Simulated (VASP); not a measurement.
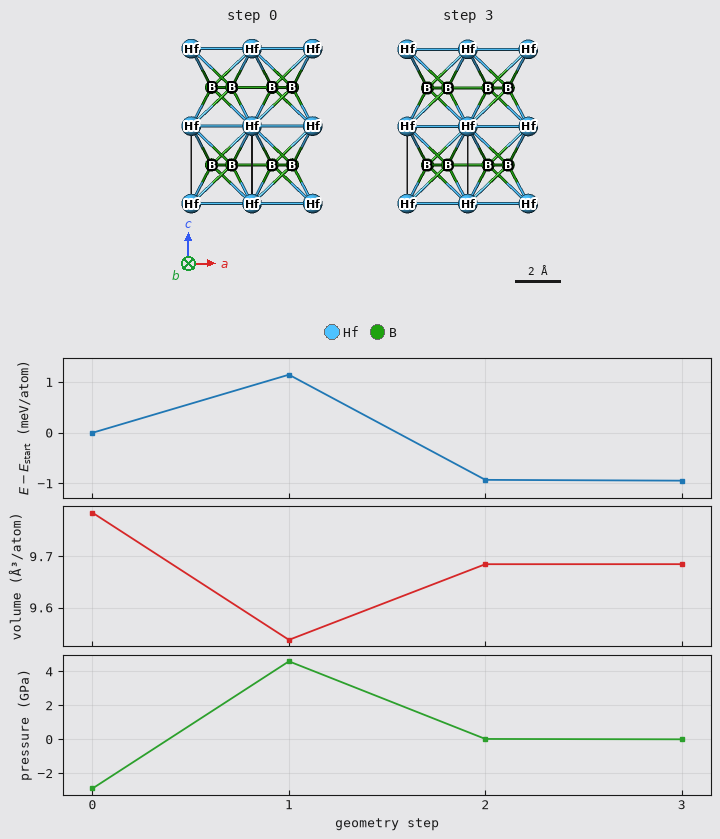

First and last geometry of a relaxation of crystalline HfB2 (a generated structure, set up in P6/mmm), with the history of the run. Style: ball-and-stick. Shown: the cell of the calculation, repeated 2 × 1 × 2 with one cell outlined, along the b axis.

The run lets cell and atoms move.

All numbers below come from VASP, Kohn-Sham DFT of a periodic cell, PBE, VASP PAW PBE potentials, recommended.

Input
```
SYSTEM = HfB2
PREC = Accurate
ENCUT = 230
EDIFF = 1E-6
ISMEAR = 1
SIGMA = 0.1
LREAL = .False.
LASPH = .True.
NELM = 120
ALGO = Normal
ISIF = 3
LWAVE = .False.
LCHARG = .False.
GGA = PE
IBRION = 2
NSW = 60
EDIFFG = -0.005
```

Launched with:
```bash
cat potpaw_PBE.64/Hf_pv/POTCAR potpaw_PBE.64/B/POTCAR > POTCAR
mpirun -np 1 vasp_std > vasp.out
```

Q: Read the history and describe the run.

A: It converged. The atoms keep their places relative to the cell (all moves are under 0.005 Å). Cell: a = b 3.130 → 3.122 Å (−0.3 %), c 3.460 → 3.443 Å (−0.5 %). Volume −1.0 %. Among the contacts that change: Hf–Hf 3.460 → 3.443 Å, B–Hf 2.502 → 2.492 Å, Hf–Hf 3.130 → 3.122 Å, B–B 1.807 → 1.802 Å. The space group stays P6/mmm (No. 191). After 3 geometry steps the energy has fallen by 0.9 meV per atom. All forces vanish by symmetry, so only the cell relaxes. Pressure: −2.90 GPa at the start and 0.00 GPa at the end. At step 1 the optimiser overshot: the energy rose above the start, and the next steps came back. It ran on 1 thread of Intel(R) Xeon(R) Platinum 8375C CPU @ 2.90GHz (Ice Lake), on a shared host.

Time and hardware: the PBE cell relaxation behind this (3 atoms in its input) took 26 s (wall time) on one MPI rank of Intel Xeon Platinum 8375C (Ice Lake). The machine was shared with other jobs, which can slow a run.

Checking the settings:

There is a fault in the input of the VASP run above. ENCUT = 230 eV lies below the default cutoff (ENMAX) of the B potential. An incomplete basis shows most in the stress, where it acts as a false pressure (Pulay stress), and so also in a relaxed cell. The usual choice for stresses is about 1.3 times the largest ENMAX.

So the calculation was run again with this line in the INCAR, and nothing else changed:

```
ENCUT = 420
```

|  | first run | second run |
| --- | --- | --- |
| relaxed volume per atom (Å³) | 9.68 | 9.94 |
| relaxed length of the first cell vector (Å) | 3.122 | 3.143 |
| relaxed length of the third cell vector (Å) | 3.443 | 3.487 |

With the change the relaxed volume per atom grows by 0.26 Å³ (2.7 %). As far as this setting goes, the second run's values are the better ones. The other settings and the input cell are as before, and weren't tested.

Both runs used VASP 6.6.1, the later one in a build with local bug fixes that don't change this comparison. The second took 62 s on one core of an Intel Xeon 6975P-C, on a shared host.
